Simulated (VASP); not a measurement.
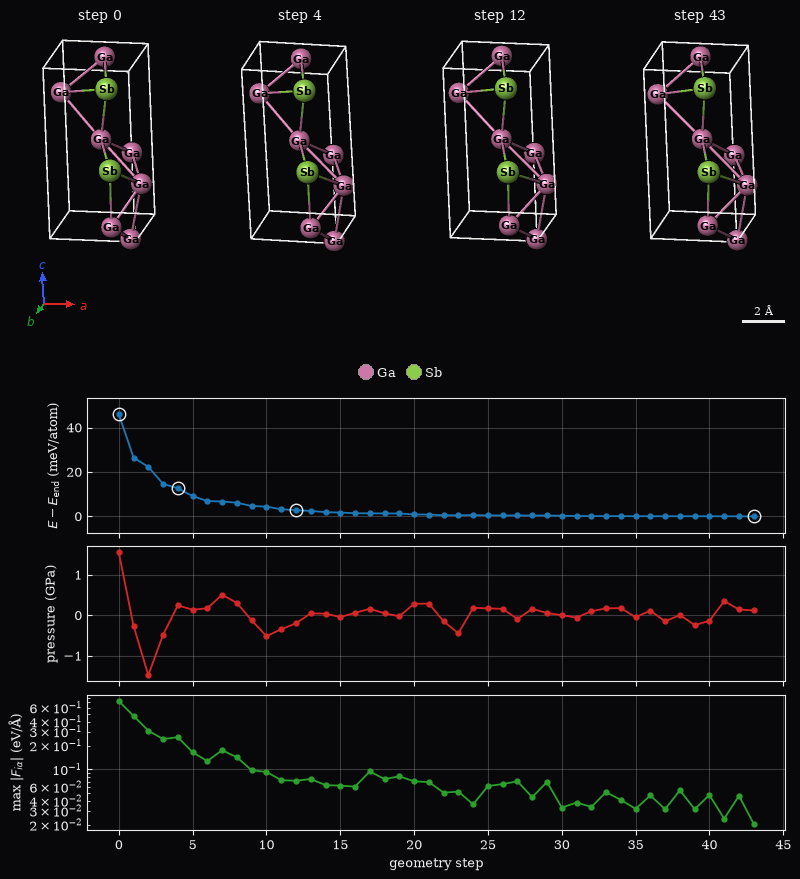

Frames of a relaxation of crystalline Ga3Sb (a generated structure, set up in P1), marked on the history of the run. A ball-and-stick model of the cell of the calculation, seen from a free direction.

The run lets cell and atoms move.

These are results of Kohn-Sham DFT of a periodic cell, PBE, VASP PAW PBE potentials, recommended in VASP, not measurements.

The input:
```
SYSTEM = Ga3Sb
ALGO = Fast
EDIFF = 1E-5
EDIFFG = -0.03
ENCUT = 520
GGA = PE
IBRION = 2
ISIF = 3
ISMEAR = 0
ISYM = 0
KPAR = 4
LASPH = .TRUE.
LCHARG = .FALSE.
LREAL = Auto
LWAVE = .FALSE.
NELM = 80
NSW = 110
PREC = Normal
SIGMA = 0.15
```

Run as
```bash
cat potpaw_PBE.64/Ga_d/POTCAR potpaw_PBE.64/Sb/POTCAR > POTCAR
mpirun -np 4 vasp_std > vasp.out
```

Describe the path.

A Ga atom moves most relative to the cell: 0.26 Å roughly along +a. Largest moves by element: Ga 0.26 Å, Sb 0.16 Å. The drawn cell changes as follows: a 4.133 → 4.171 Å (+0.9 %), b 5.053 → 5.077 Å (+0.5 %), c 8.437 → 8.369 Å (−0.8 %), α 90.5° → 90.0°, β 92.2° → 92.4°, γ 92.2° → 91.0°; the volume changes by +0.6 %. Near-neighbour distances that change, for instance: Ga–Ga 3.483 → 3.080 Å, Ga–Sb 3.409 → 3.073 Å, Ga–Ga 2.574 → 2.901 Å, Ga–Sb 3.223 → 2.955 Å. Among the angles between lasting bonds that change: Ga–Ga–Ga 164.3° → 175.4°, Sb–Ga–Sb 99.1° → 88.1°, Ga–Ga–Sb 69.1° → 59.8°. The space group stays P1 (No. 1). The energy falls by 46.1 meV per atom in 43 geometry steps. The largest force component goes from 0.73 to 0.021 eV/Å. The pressure goes from 1.55 to 0.12 GPa. From step 0 to 4: a Ga atom moves most (0.13 Å), volume +1.2 %, energy −33.4 meV per atom. From step 4 to 12: a Ga atom moves most (0.11 Å), volume +0.5 %, energy −9.8 meV per atom. From step 12 to 43: a Ga atom moves most (0.11 Å), volume −1.0 %, energy −2.8 meV per atom.

```csv
step,"E − E(0), meV/atom","largest force component, eV/Å","pressure, GPa","volume, Å³/atom"
0,0.00,0.7254,1.55,21.991
1,-19.58,0.4720,-0.26,22.673
2,-23.76,0.3075,-1.48,23.205
3,-31.41,0.2411,-0.48,22.662
4,-33.43,0.2548,0.24,22.257
5,-36.91,0.1644,0.14,22.221
6,-39.16,0.1274,0.17,22.181
7,-39.38,0.1744,0.51,22.095
8,-39.92,0.1420,0.31,22.135
9,-41.40,0.0976,-0.13,22.381
10,-41.65,0.0929,-0.51,22.572
12,-43.26,0.0717,-0.20,22.365
13,-43.63,0.0756,0.05,22.223
15,-44.35,0.0624,-0.04,22.197
17,-44.69,0.0942,0.16,22.139
19,-44.76,0.0818,-0.02,22.152
20,-45.19,0.0707,0.28,22.109
22,-45.56,0.0510,-0.15,22.254
24,-45.51,0.0362,0.19,21.980
26,-45.65,0.0653,0.16,22.078
27,-45.66,0.0707,-0.09,22.169
29,-45.66,0.0694,0.06,22.140
31,-45.88,0.0382,-0.05,22.122
33,-45.93,0.0516,0.17,22.113
34,-45.94,0.0413,0.18,22.108
36,-45.99,0.0469,0.12,22.179
38,-45.99,0.0545,0.01,22.188
40,-45.99,0.0476,-0.14,22.189
41,-46.03,0.0239,0.35,22.115
43,-46.07,0.0206,0.12,22.133
```

Cost: the PBE cell relaxation behind this (8 atoms in its input) took 14 min (wall time) on 4 MPI ranks of Intel Xeon Platinum 8488C (Sapphire Rapids). The host was shared with other jobs.

Checking the settings:

The output of the VASP run above holds a warning:

```
You have a (more or less) 'small supercell' and for smaller cells
it is recommended to use the reciprocal-space projection scheme!
The real-space optimization is not efficient for small cells and it
is also less accurate ...
Therefore, set LREAL=.FALSE. in the INCAR file.
```

LREAL = Auto evaluates the projectors on a real-space grid. That approximation is meant to save time in large cells, and LREAL = .FALSE. avoids its error.

The run was repeated with this line in the INCAR, and nothing else changed:

```
LREAL = .FALSE.
```

The warning no longer appears.

|  | first run | second run |
| --- | --- | --- |
| relaxed volume per atom (Å³) | 22.13 | 22.15 |
| relaxed length of the first cell vector (Å) | 4.171 | 4.168 |
| relaxed length of the second cell vector (Å) | 5.077 | 5.095 |
| relaxed length of the third cell vector (Å) | 8.369 | 8.352 |

Here the values hardly move, which could only be known by checking. The table's cell vectors are those of the input file, which needn't be the axes named or drawn above.

Both runs used VASP 6.6.1, the later one in a build with local bug fixes. The second took 49 min on one core of an Intel Xeon 6975P-C, on a shared host.
